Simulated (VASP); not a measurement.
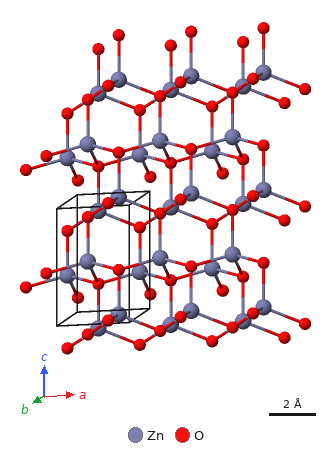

This is the input geometry for a relaxation of solid ZnO (set up in P6_3mc). Style: ball-and-stick. Shown: the cell of the calculation, repeated 3 × 2 × 2 with one cell outlined, from a free direction.

The run lets cell and atoms move.

All numbers below come from VASP, Kohn-Sham DFT of a periodic cell, LDA, VASP PAW LDA potentials, recommended.

The input:
```
SYSTEM = ZnO
PREC = Accurate
ENCUT = 350
EDIFF = 1E-7
ISMEAR = 0
SIGMA = 0.02
LREAL = .FALSE.
LASPH = .TRUE.
NELM = 100
ALGO = Normal
ISIF = 3
LWAVE = .FALSE.
LCHARG = .FALSE.
IBRION = 2
NSW = 80
EDIFFG = -0.002
```

Launched with:
```bash
cat potpaw_LDA.64/Zn/POTCAR potpaw_LDA.64/O/POTCAR > POTCAR
mpirun -np 1 vasp_std > vasp.out
```

The structure:
```xyz
4
Lattice="3.2493 0.0000 0.0000 -1.6247 2.8140 0.0000 0.0000 0.0000 5.2057" Properties=species:S:1:pos:R:3 pbc="T T T"
Zn    0.0000    1.8760    2.6029
Zn    1.6247    0.9380    0.0000
O     1.6247    0.9380    1.9730
O     0.0000    1.8760    4.5759
```

**What does the optimiser find from here?**

After 16 geometry steps the energy has fallen by 66.0 meV per atom. The largest force component goes from 0.055 to 0.00034 eV/Å. Pressure: −19.00 GPa at the start and −0.01 GPa at the end. The atoms keep their places relative to the cell (all moves are under 0.005 Å). The drawn cell changes as follows: a = b 3.249 → 3.146 Å (−3.2 %), c 5.206 → 5.068 Å (−2.6 %); the volume changes by −8.7 %. Among the contacts that change: O–Zn 1.979 → 1.917 Å. The space group stays P6_3mc (No. 186). At step 1 the optimiser overshot: the energy rose above the start, and later steps came back. It ran on 1 thread of AMD EPYC 7R13 Processor (Zen 3), with other jobs on the host.

After the run, drawn alike:

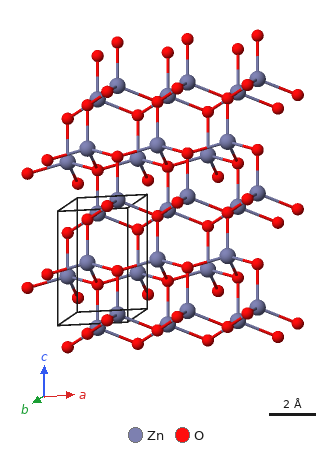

The LDA cell relaxation behind this (4 atoms in its input) took 86 s (wall time) on one MPI rank of AMD EPYC 7R13 (Zen 3). The machine was shared, so the time is rough.

Follow-up:

There is a fault in the input of the VASP run above. ENCUT = 350 eV lies below the default cutoff (ENMAX) of the O potential. An incomplete basis shows most in the stress, where it acts as a false pressure (Pulay stress), and so also in a relaxed cell. The usual choice for stresses is about 1.3 times the largest ENMAX.

So the calculation was run again with this line in the INCAR, all else as before:

```
ENCUT = 520
```

|  | first run | second run |
| --- | --- | --- |
| relaxed volume per atom (Å³) | 10.86 | 11.42 |
| relaxed length of the first cell vector (Å) | 3.146 | 3.196 |
| relaxed length of the third cell vector (Å) | 5.068 | 5.165 |
| gap on the k mesh (eV) | 0.87 | 0.80 |

With the change the relaxed volume per atom grows by 0.56 Å³ (5.2 %) and the gap falls by 0.07 eV. As far as this setting goes, the second run's values are the better ones. The other settings and the input cell are as before, and weren't tested. The table's cell vectors are those of the input file, which needn't be the axes named or drawn above.

Both runs used VASP 6.6.1, the later one in a build with local bug fixes that don't change this comparison. The second took 92 s on one core of an Intel Xeon Platinum 8375C, on a shared host.
